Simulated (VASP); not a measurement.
# Sb: geometry relaxation (part 1 of 4)

System: Sb (slab, 7 atoms in the cell).
Method: Kohn-Sham DFT of a periodic cell, PBE, VASP PAW PBE potentials, materialsproject, no spin polarisation (VASP 6.6.1).

The structure derives from an entry of the Crystallography Open Database. It belongs to a series of runs on one base structure; here: pseudo_set = materialsproject; the (0 0 1) slab of Sb, cut from the database cell, not relaxed.

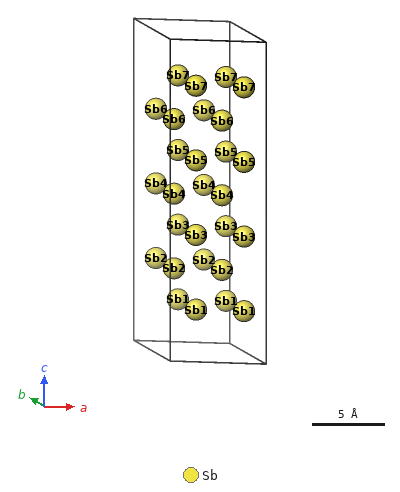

The starting structure (spheres-only view of the 2 × 2 repeat of the cell, with the vacuum cut short, seen slightly off an axis; atoms are numbered from 1 in the order of the input).

**Summary**

```csv
quantity,value
outcome,converged
electrons treated,35
free energy,−26.6050 eV
Fermi energy,3.781 eV
gap on the k-point mesh,none (metallic)
final volume,304.62 Å³
"largest force (length of the vector) at the end, held atoms and coordinates included",0.521 eV/Å
hardware,"1 thread of Intel Xeon (Sapphire Rapids), 176 GiB of memory available, shared host"
wall time,19 min
peak memory,0.52 GiB
```

**INCAR**
```
SYSTEM = Sb
PREC     = Accurate       ! precision mode
ENCUT    = 600            ! plane-wave cutoff, eV
EDIFF    = 1E-6           ! SCF threshold, eV
ISMEAR   = -1             ! smearing method
SIGMA    = 0.05           ! smearing width, eV
LREAL    = .FALSE.        ! projectors in reciprocal space
LASPH    = .TRUE.         ! aspherical terms in the spheres
NELM     = 80             ! most SCF steps
ALGO     = Fast           ! electronic algorithm
ISIF     = 2              ! what is computed and relaxed
LWAVE    = .FALSE.        ! write WAVECAR
LCHARG   = .FALSE.        ! write CHGCAR
LDIPOL   = .TRUE.       
IDIPOL   = 3            
DIPOL    = 0.5 0.5 0.500
GGA      = PE             ! functional
IBRION   = 2              ! ionic algorithm
NSW      = 40             ! ionic steps
EDIFFG   = -0.01          ! ionic threshold
```

**KPOINTS**
```
Automatic mesh
0
G
  7 7 1
  0 0 0
```

**POSCAR**
```
Sb
1.0
    3.3690001795      0.0000000000      0.0000000000
   -1.6845000897      2.9176397408      0.0000000000
    0.0000000000      0.0000000000     30.9900000000
Sb
7
Selective dynamics
Direct
    0.6666666667      0.3333333334      0.2420135528  F F F
    0.3333333333      0.6666666666      0.3280090352  F F F
    0.6666666667      0.3333333334      0.4140045176  F F F
    0.3333333333      0.6666666666      0.5000000000  T T T
    0.6666666667      0.3333333334      0.5859954824  T T T
    0.3333333333      0.6666666666      0.6719909648  T T T
    0.6666666667      0.3333333334      0.7579864472  T T T
```

Launched with:
```bash
mpirun -np 1 vasp_std > vasp.out
```

**OSZICAR**
```
N       E                     dE             d eps       ncg     rms          rms(c)
DAV:   1     0.239613832202E+03    0.23961E+03   -0.12027E+04   336   0.139E+03
DAV:   2    -0.393447747258E+01   -0.24355E+03   -0.23622E+03   458   0.213E+02
DAV:   3    -0.252826867314E+02   -0.21348E+02   -0.20894E+02   423   0.682E+01
DAV:   4    -0.265403484201E+02   -0.12577E+01   -0.12182E+01   512   0.151E+01
DAV:   5    -0.266072644624E+02   -0.66916E-01   -0.66873E-01   524   0.361E+00    0.454E+00
RMM:   6    -0.265736704764E+02    0.33594E-01   -0.25234E-01   372   0.124E+00    0.264E+00
RMM:   7    -0.268587922454E+02   -0.28512E+00   -0.16999E+00   405   0.197E+00    0.138E+00
RMM:   8    -0.266247079768E+02    0.23408E+00   -0.15059E+00   428   0.175E+00    0.601E-01
RMM:   9    -0.265552729469E+02    0.69435E-01   -0.24915E-01   425   0.771E-01    0.253E-01
RMM:  10    -0.265466115258E+02    0.86614E-02   -0.25157E-02   379   0.340E-01    0.119E-01
RMM:  11    -0.265466249587E+02   -0.13433E-04   -0.21106E-02   399   0.229E-01    0.622E-02
RMM:  12    -0.265463313851E+02    0.29357E-03   -0.48648E-03   392   0.130E-01    0.428E-02
RMM:  13    -0.265460957334E+02    0.23565E-03   -0.12013E-03   412   0.656E-02    0.237E-02
RMM:  14    -0.265461102568E+02   -0.14523E-04   -0.10760E-03   384   0.482E-02    0.170E-02
RMM:  15    -0.265461635946E+02   -0.53338E-04   -0.59037E-04   387   0.352E-02    0.174E-02
RMM:  16    -0.265461287644E+02    0.34830E-04   -0.26624E-04   355   0.237E-02    0.651E-03
RMM:  17    -0.265461788365E+02   -0.50072E-04   -0.24540E-04   380   0.214E-02    0.711E-03
RMM:  18    -0.265461848949E+02   -0.60584E-05   -0.68091E-05   278   0.119E-02    0.358E-03
RMM:  19    -0.265462014469E+02   -0.16552E-04   -0.86116E-05   313   0.100E-02    0.276E-03
RMM:  20    -0.265462273696E+02   -0.25923E-04   -0.35330E-05   294   0.783E-03    0.167E-03
RMM:  21    -0.265462372942E+02   -0.99246E-05   -0.28963E-05   186   0.361E-03    0.799E-04
RMM:  22    -0.265462526294E+02   -0.15335E-04   -0.18894E-05   195   0.332E-03    0.491E-04
RMM:  23    -0.265462573920E+02   -0.47626E-05   -0.20776E-05   133   0.236E-03    0.605E-04
RMM:  24    -0.265462600057E+02   -0.26137E-05   -0.10490E-05   121   0.203E-03    0.192E-04
RMM:  25    -0.265462622824E+02   -0.22767E-05   -0.19886E-05   101   0.186E-03    0.166E-04
RMM:  26    -0.265462632851E+02   -0.10026E-05   -0.91065E-06    82   0.174E-03    0.137E-04
RMM:  27    -0.265462650710E+02   -0.17860E-05   -0.17200E-05    78   0.168E-03    0.608E-05
RMM:  28    -0.265462660218E+02   -0.95073E-06   -0.94872E-06    70   0.166E-03
   1 F= -.26546266E+02 E0= -.26532309E+02  d E =-.265463E+02
       N       E                     dE             d eps       ncg     rms          rms(c)
DAV:   1    -0.265649145213E+02   -0.18649E-01   -0.39492E-01   381   0.305E+00    0.135E-01
RMM:   2    -0.265664835104E+02   -0.15690E-02   -0.16344E-02   346   0.715E-01    0.385E-02
RMM:   3    -0.265676630670E+02   -0.11796E-02   -0.76331E-03   437   0.285E-01    0.614E-02
RMM:   4    -0.265671424235E+02    0.52064E-03   -0.17581E-03   458   0.119E-01    0.295E-02
RMM:   5    -0.265671583596E+02   -0.15936E-04   -0.46104E-04   426   0.429E-02    0.255E-02
RMM:   6    -0.265671641145E+02   -0.57549E-05   -0.11907E-04   371   0.204E-02    0.236E-02
RMM:   7    -0.265671855923E+02   -0.21478E-04   -0.21303E-04   382   0.355E-02    0.166E-02
RMM:   8    -0.265671637643E+02    0.21828E-04   -0.41495E-05   342   0.183E-02    0.104E-02
RMM:   9    -0.265671534444E+02    0.10320E-04   -0.51406E-05   300   0.106E-02    0.401E-03
RMM:  10    -0.265671555825E+02   -0.21381E-05   -0.19215E-05   232   0.620E-03    0.304E-03
RMM:  11    -0.265671575380E+02   -0.19555E-05   -0.23034E-05   227   0.386E-03    0.182E-03
RMM:  12    -0.265671592059E+02   -0.16678E-05   -0.12740E-05   217   0.337E-03    0.109E-03
RMM:  13    -0.265671614046E+02   -0.21987E-05   -0.17789E-05   137   0.230E-03    0.784E-04
RMM:  14    -0.265671628571E+02   -0.14525E-05   -0.92737E-06   146   0.219E-03    0.639E-04
RMM:  15    -0.265671648327E+02   -0.19756E-05   -0.16633E-05   105   0.180E-03    0.306E-04
RMM:  16    -0.265671660129E+02   -0.11803E-05   -0.86614E-06   113   0.185E-03    0.144E-04
RMM:  17    -0.265671675983E+02   -0.15854E-05   -0.14397E-05   104   0.174E-03    0.168E-04
RMM:  18    -0.265671685393E+02   -0.94102E-06   -0.88826E-06    85   0.162E-03
   2 F= -.26567169E+02 E0= -.26554086E+02  d E =-.209025E-01
       N       E                     dE             d eps       ncg     rms          rms(c)
DAV:   1    -0.265820811528E+02   -0.14914E-01   -0.35328E+00   336   0.911E+00    0.517E-01
RMM:   2    -0.265999145003E+02   -0.17833E-01   -0.15413E-01   351   0.211E+00    0.185E-01
RMM:   3    -0.267608495441E+02   -0.16094E+00   -0.62628E-01   411   0.106E+00    0.837E-01
RMM:   4    -0.265965571786E+02    0.16429E+00   -0.16578E-01   414   0.666E-01    0.166E-01
RMM:   5    -0.266008244409E+02   -0.42673E-02   -0.77967E-02   451   0.320E-01    0.102E-01
RMM:   6    -0.266013195254E+02   -0.49508E-03   -0.75009E-03   420   0.122E-01    0.794E-02
RMM:   7    -0.266014319197E+02   -0.11239E-03   -0.20445E-03   381   0.840E-02    0.433E-02
RMM:   8    -0.266015921001E+02   -0.16018E-03   -0.12877E-03   381   0.764E-02    0.303E-02
RMM:   9    -0.266015819704E+02    0.10130E-04   -0.21345E-03   377   0.495E-02    0.216E-02
RMM:  10    -0.266015527779E+02    0.29192E-04   -0.38328E-04   398   0.270E-02    0.133E-02
RMM:  11    -0.266015681077E+02   -0.15330E-04   -0.18604E-04   327   0.156E-02    0.125E-02
RMM:  12    -0.266015505714E+02    0.17536E-04   -0.86904E-05   338   0.127E-02    0.458E-03
RMM:  13    -0.266015564305E+02   -0.58591E-05   -0.79145E-05   251   0.714E-03    0.295E-03
RMM:  14    -0.266015614615E+02   -0.50310E-05   -0.47950E-05   226   0.420E-03    0.214E-03
RMM:  15    -0.266015691068E+02   -0.76453E-05   -0.69682E-05   226   0.346E-03    0.121E-03
RMM:  16    -0.266015738157E+02   -0.47089E-05   -0.44333E-05   144   0.237E-03    0.105E-03
RMM:  17    -0.266015818193E+02   -0.80036E-05   -0.66696E-05   197   0.310E-03    0.898E-04
RMM:  18    -0.266015867642E+02   -0.49449E-05   -0.44645E-05   125   0.201E-03    0.673E-04
RMM:  19    -0.266015940147E+02   -0.72505E-05   -0.64780E-05   125   0.201E-03    0.424E-04
RMM:  20    -0.266015987688E+02   -0.47541E-05   -0.45713E-05    96   0.177E-03    0.221E-04
RMM:  21    -0.266016052204E+02   -0.64516E-05   -0.62819E-05   114   0.187E-03    0.174E-04
RMM:  22    -0.266016100063E+02   -0.47859E-05   -0.47308E-05   100   0.171E-03    0.205E-04
RMM:  23    -0.266016160872E+02   -0.60809E-05   -0.60423E-05    80   0.162E-03    0.217E-04
RMM:  24    -0.266016210139E+02   -0.49266E-05   -0.49127E-05    73   0.156E-03    0.347E-04
RMM:  25    -0.266016268533E+02   -0.58394E-05   -0.58260E-05    70   0.156E-03    0.368E-04
RMM:  26    -0.266016319265E+02   -0.50732E-05   -0.50640E-05    79   0.165E-03    0.345E-04
RMM:  27    -0.266016375600E+02   -0.56334E-05   -0.56138E-05    76   0.167E-03    0.400E-04
RMM:  28    -0.266016427446E+02   -0.51846E-05   -0.51715E-05    66   0.166E-03    0.469E-04
RMM:  29    -0.266016481802E+02   -0.54355E-05   -0.54169E-05    61   0.163E-03    0.580E-04
RMM:  30    -0.266016533886E+02   -0.52084E-05   -0.52004E-05    63   0.167E-03    0.638E-04
RMM:  31    -0.266016586298E+02   -0.52412E-05   -0.52330E-05    72   0.170E-03    0.685E-04
RMM:  32    -0.266016637888E+02   -0.51590E-05   -0.51463E-05    61   0.164E-03    0.778E-04
RMM:  33    -0.266016688662E+02   -0.50774E-05   -0.50653E-05    57   0.164E-03    0.871E-04
RMM:  34    -0.266016739013E+02   -0.50351E-05   -0.50236E-05    57   0.164E-03    0.965E-04
RMM:  35    -0.266016788237E+02   -0.49224E-05   -0.49116E-05    56   0.164E-03    0.106E-03
RMM:  36    -0.266016836834E+02   -0.48597E-05   -0.48504E-05    56   0.164E-03    0.115E-03
RMM:  37    -0.266016884477E+02   -0.47643E-05   -0.47559E-05    56   0.164E-03    0.124E-03
RMM:  38    -0.266016931013E+02   -0.46536E-05   -0.46449E-05    52   0.163E-03    0.133E-03
RMM:  39    -0.266016976926E+02   -0.45912E-05   -0.45866E-05    53   0.164E-03    0.141E-03
RMM:  40    -0.266017021220E+02   -0.44294E-05   -0.44214E-05    51   0.163E-03    0.150E-03
RMM:  41    -0.266017065228E+02   -0.44008E-05   -0.43973E-05    51   0.164E-03    0.158E-03
RMM:  42    -0.266017107188E+02   -0.41960E-05   -0.41893E-05    50   0.163E-03    0.167E-03
RMM:  43    -0.266017149083E+02   -0.41895E-05   -0.41872E-05    50   0.163E-03    0.174E-03
RMM:  44    -0.266017188663E+02   -0.39581E-05   -0.39543E-05    50   0.163E-03    0.182E-03
RMM:  45    -0.266017228291E+02   -0.39628E-05   -0.39598E-05    50   0.163E-03    0.190E-03
RMM:  46    -0.266017265489E+02   -0.37198E-05   -0.37194E-05    50   0.163E-03    0.197E-03
RMM:  47    -0.266017302714E+02   -0.37226E-05   -0.37210E-05    52   0.162E-03    0.204E-03
RMM:  48    -0.266017337553E+02   -0.34839E-05   -0.34866E-05    53   0.163E-03    0.211E-03
RMM:  49    -0.266017372315E+02   -0.34761E-05   -0.34763E-05    49   0.162E-03    0.217E-03
RMM:  50    -0.266017404883E+02   -0.32568E-05   -0.32553E-05    49   0.162E-03    0.224E-03
RMM:  51    -0.266017437205E+02   -0.32322E-05   -0.32321E-05    49   0.161E-03    0.230E-03
RMM:  52    -0.266017468063E+02   -0.30858E-05   -0.30339E-05    54   0.156E-03    0.242E-03
RMM:  53    -0.266017498034E+02   -0.29971E-05   -0.29947E-05    50   0.155E-03    0.248E-03
RMM:  54    -0.266017525921E+02   -0.27886E-05   -0.28074E-05    49   0.157E-03    0.252E-03
RMM:  55    -0.266017552805E+02   -0.26884E-05   -0.27583E-05    59   0.165E-03    0.250E-03
RMM:  56    -0.266017578967E+02   -0.26162E-05   -0.25913E-05    48   0.160E-03    0.259E-03
RMM:  57    -0.266017605784E+02   -0.26818E-05   -0.25398E-05    47   0.147E-03    0.279E-03
RMM:  58    -0.266017629316E+02   -0.23531E-05   -0.23852E-05    46   0.149E-03    0.281E-03
RMM:  59    -0.266017652301E+02   -0.22985E-05   -0.23260E-05    46   0.151E-03    0.283E-03
RMM:  60    -0.266017674153E+02   -0.21852E-05   -0.21876E-05    45   0.150E-03    0.288E-03
RMM:  61    -0.266017695354E+02   -0.21201E-05   -0.21247E-05    44   0.150E-03    0.292E-03
RMM:  62    -0.266017715449E+02   -0.20095E-05   -0.20017E-05    44   0.149E-03    0.297E-03
RMM:  63    -0.266017734031E+02   -0.18582E-05   -0.19343E-05    46   0.155E-03    0.294E-03
RMM:  64    -0.266017752273E+02   -0.18242E-05   -0.18256E-05    46   0.155E-03    0.298E-03
RMM:  65    -0.266017769824E+02   -0.17551E-05   -0.17581E-05    44   0.154E-03    0.301E-03
RMM:  66    -0.266017786430E+02   -0.16606E-05   -0.16624E-05    44   0.154E-03    0.305E-03
RMM:  67    -0.266017803260E+02   -0.16830E-05   -0.15971E-05    49   0.146E-03    0.316E-03
RMM:  68    -0.266017818219E+02   -0.14959E-05   -0.15113E-05    44   0.146E-03    0.318E-03
RMM:  69    -0.266017832223E+02   -0.14004E-05   -0.14460E-05    42   0.150E-03    0.317E-03
RMM:  70    -0.266017845418E+02   -0.13195E-05   -0.13690E-05    43   0.154E-03    0.316E-03
RMM:  71    -0.266017857287E+02   -0.11869E-05   -0.13084E-05    65   0.168E-03    0.306E-03
RMM:  72    -0.266017867261E+02   -0.99737E-06   -0.12567E-05   130   0.196E-03    0.275E-03
RMM:  73    -0.266017879237E+02   -0.11976E-05   -0.11782E-05    55   0.149E-03    0.279E-03
RMM:  74    -0.266017890310E+02   -0.11073E-05   -0.11179E-05    45   0.148E-03    0.280E-03
RMM:  75    -0.266017900942E+02   -0.10632E-05   -0.10609E-05    42   0.147E-03    0.282E-03
RMM:  76    -0.266017910976E+02   -0.10034E-05   -0.10103E-05    39   0.147E-03    0.284E-03
RMM:  77    -0.266017918714E+02   -0.77379E-06   -0.97339E-06   102   0.174E-03
   3 F= -.26601792E+02 E0= -.26590725E+02  d E =-.555258E-01
       N       E                     dE             d eps       ncg     rms          rms(c)
DAV:   1    -0.266017385368E+02    0.52561E-04   -0.68698E-02   346   0.127E+00    0.693E-02
RMM:   2    -0.266026097072E+02   -0.87117E-03   -0.45186E-03   359   0.303E-01    0.552E-02
RMM:   3    -0.266027394227E+02   -0.12972E-03   -0.43107E-03   413   0.138E-01    0.537E-02
RMM:   4    -0.266021035388E+02    0.63588E-03   -0.46078E-04   421   0.677E-02    0.128E-02
RMM:   5    -0.266021049423E+02   -0.14035E-05   -0.25578E-04   386   0.291E-02    0.817E-03
RMM:   6    -0.266021115938E+02   -0.66514E-05   -0.81877E-05   325   0.148E-02    0.610E-03
RMM:   7    -0.266021130564E+02   -0.14626E-05   -0.20346E-05   306   0.107E-02    0.346E-03
RMM:   8    -0.266021124336E+02    0.62276E-06   -0.11569E-05   225   0.623E-03    0.101E-03
RMM:   9    -0.266021134762E+02   -0.10426E-05   -0.10365E-05   223   0.401E-03    0.690E-04
RMM:  10    -0.266021141061E+02   -0.62992E-06   -0.71778E-06   161   0.267E-03
   4 F= -.26602114E+02 E0= -.26591228E+02  d E =-.558481E-01
       N       E                     dE             d eps       ncg     rms          rms(c)
DAV:   1    -0.266021461716E+02   -0.32695E-04   -0.53971E-03   366   0.353E-01    0.191E-02
RMM:   2    -0.266021974190E+02   -0.51247E-04   -0.29898E-04   356   0.833E-02    0.133E-02
RMM:   3    -0.266022410241E+02   -0.43605E-04   -0.37802E-04   410   0.385E-02    0.177E-02
RMM:   4    -0.266021709730E+02    0.70051E-04   -0.46008E-05   327   0.191E-02    0.390E-03
RMM:   5    -0.266021712942E+02   -0.32120E-06   -0.29972E-05   266   0.920E-03    0.212E-03
RMM:   6    -0.266021716371E+02   -0.34290E-06   -0.68353E-06   226   0.537E-03
   5 F= -.26602172E+02 E0= -.26591231E+02  d E =-.559056E-01
       N       E                     dE             d eps       ncg     rms          rms(c)
DAV:   1    -0.266026061491E+02   -0.43485E-03   -0.16176E-02   336   0.629E-01    0.276E-02
RMM:   2    -0.266028534127E+02   -0.24726E-03   -0.13262E-03   367   0.149E-01    0.285E-02
RMM:   3    -0.266027807136E+02    0.72699E-04   -0.78802E-04   416   0.666E-02    0.207E-02
RMM:   4    -0.266027011045E+02    0.79609E-04   -0.10134E-04   389   0.320E-02    0.632E-03
RMM:   5    -0.266026999054E+02    0.11991E-05   -0.41323E-05   319   0.155E-02    0.492E-03
RMM:   6    -0.266027004675E+02   -0.56205E-06   -0.10264E-05   249   0.801E-03    0.338E-03
RMM:   7    -0.266027004915E+02   -0.24027E-07   -0.49142E-06   233   0.590E-03
   6 F= -.26602700E+02 E0= -.26591648E+02  d E =-.528854E-03
       N       E                     dE             d eps       ncg     rms          rms(c)
DAV:   1    -0.266025996466E+02    0.10082E-03   -0.11808E-01   336   0.170E+00    0.768E-02
RMM:   2    -0.266036907028E+02   -0.10911E-02   -0.74755E-03   363   0.402E-01    0.548E-02
RMM:   3    -0.266048429779E+02   -0.11523E-02   -0.83714E-03   420   0.183E-01    0.889E-02
RMM:   4    -0.266033043224E+02    0.15387E-02   -0.16179E-03   408   0.940E-02    0.209E-02
RMM:   5    -0.266033038936E+02    0.42876E-06   -0.69052E-04   421   0.476E-02    0.153E-02
RMM:   6    -0.266033048406E+02   -0.94693E-06   -0.69451E-05   350   0.215E-02    0.100E-02
RMM:   7    -0.266033067682E+02   -0.19276E-05   -0.34676E-05   344   0.141E-02    0.316E-03
RMM:   8    -0.266033082550E+02   -0.14868E-05   -0.13565E-05   279   0.885E-03    0.225E-03
RMM:   9    -0.266033083706E+02   -0.11553E-06   -0.65034E-06   226   0.498E-03
   7 F= -.26603308E+02 E0= -.26591901E+02  d E =-.113673E-02
       N       E                     dE             d eps       ncg     rms          rms(c)
DAV:   1    -0.266034818354E+02   -0.17358E-03   -0.11018E-02   361   0.535E-01    0.221E-02
RMM:   2    -0.266037453260E+02   -0.26349E-03   -0.12882E-03   375   0.120E-01    0.325E-02
RMM:   3    -0.266036036310E+02    0.14169E-03   -0.72067E-04   417   0.567E-02    0.189E-02
RMM:   4    -0.266035379608E+02    0.65670E-04   -0.90624E-05   356   0.293E-02    0.685E-03
RMM:   5    -0.266035378569E+02    0.10392E-06   -0.31643E-05   328   0.158E-02    0.473E-03
RMM:   6    -0.266035392717E+02   -0.14148E-05   -0.15168E-05   252   0.805E-03    0.362E-03
RMM:   7    -0.266035396182E+02   -0.34652E-06   -0.48013E-06   216   0.519E-03
   8 F= -.26603540E+02 E0= -.26592083E+02  d E =-.231248E-03
       N       E                     dE             d eps       ncg     rms          rms(c)
```

(Continued in part 2 of 4.)

A second look at the settings:

There is a warning in the output of the VASP run above:

```
Your highest band is occupied at some k-points! Unless you are
performing a calculation for an insulator or semiconductor, without
unoccupied bands, you have included TOO FEW BANDS!! Please increase
the parameter NBANDS in file INCAR to ensure that the highest band
is unoccupied at all k-points. It is always recommended to include
a few unoccupied bands to accelerate the convergence of
molecular-dynamics runs (even for insulators or semiconductors),
since the presence of unoccupied bands improves wavefunction
prediction and helps to suppress 'band-crossings'.
```

With 21 bands the highest one wasn't always empty. A run without an empty band can't tell whether further states should be occupied, and if they should, its results are off.

So the calculation was run again with this line in the INCAR, all else as before:

```
NBANDS = 30
```

The warning no longer appears.

|  | first run | second run |
| --- | --- | --- |
| energy per atom, σ → 0 (eV) | -3.7990 | -3.8157 |
| pressure (GPa) | 1.16 | 0.66 |

With the change the energy per atom falls by 0.0167 eV and the pressure falls by 0.50 GPa. As far as this setting goes, the second run's values are the better ones. The other settings and the input cell are as before, and weren't tested.

Both runs used VASP 6.6.1, the later one in a build with local bug fixes that don't change this comparison. The second took 15 min on one core of an Intel Xeon 6975P-C, on a shared host.
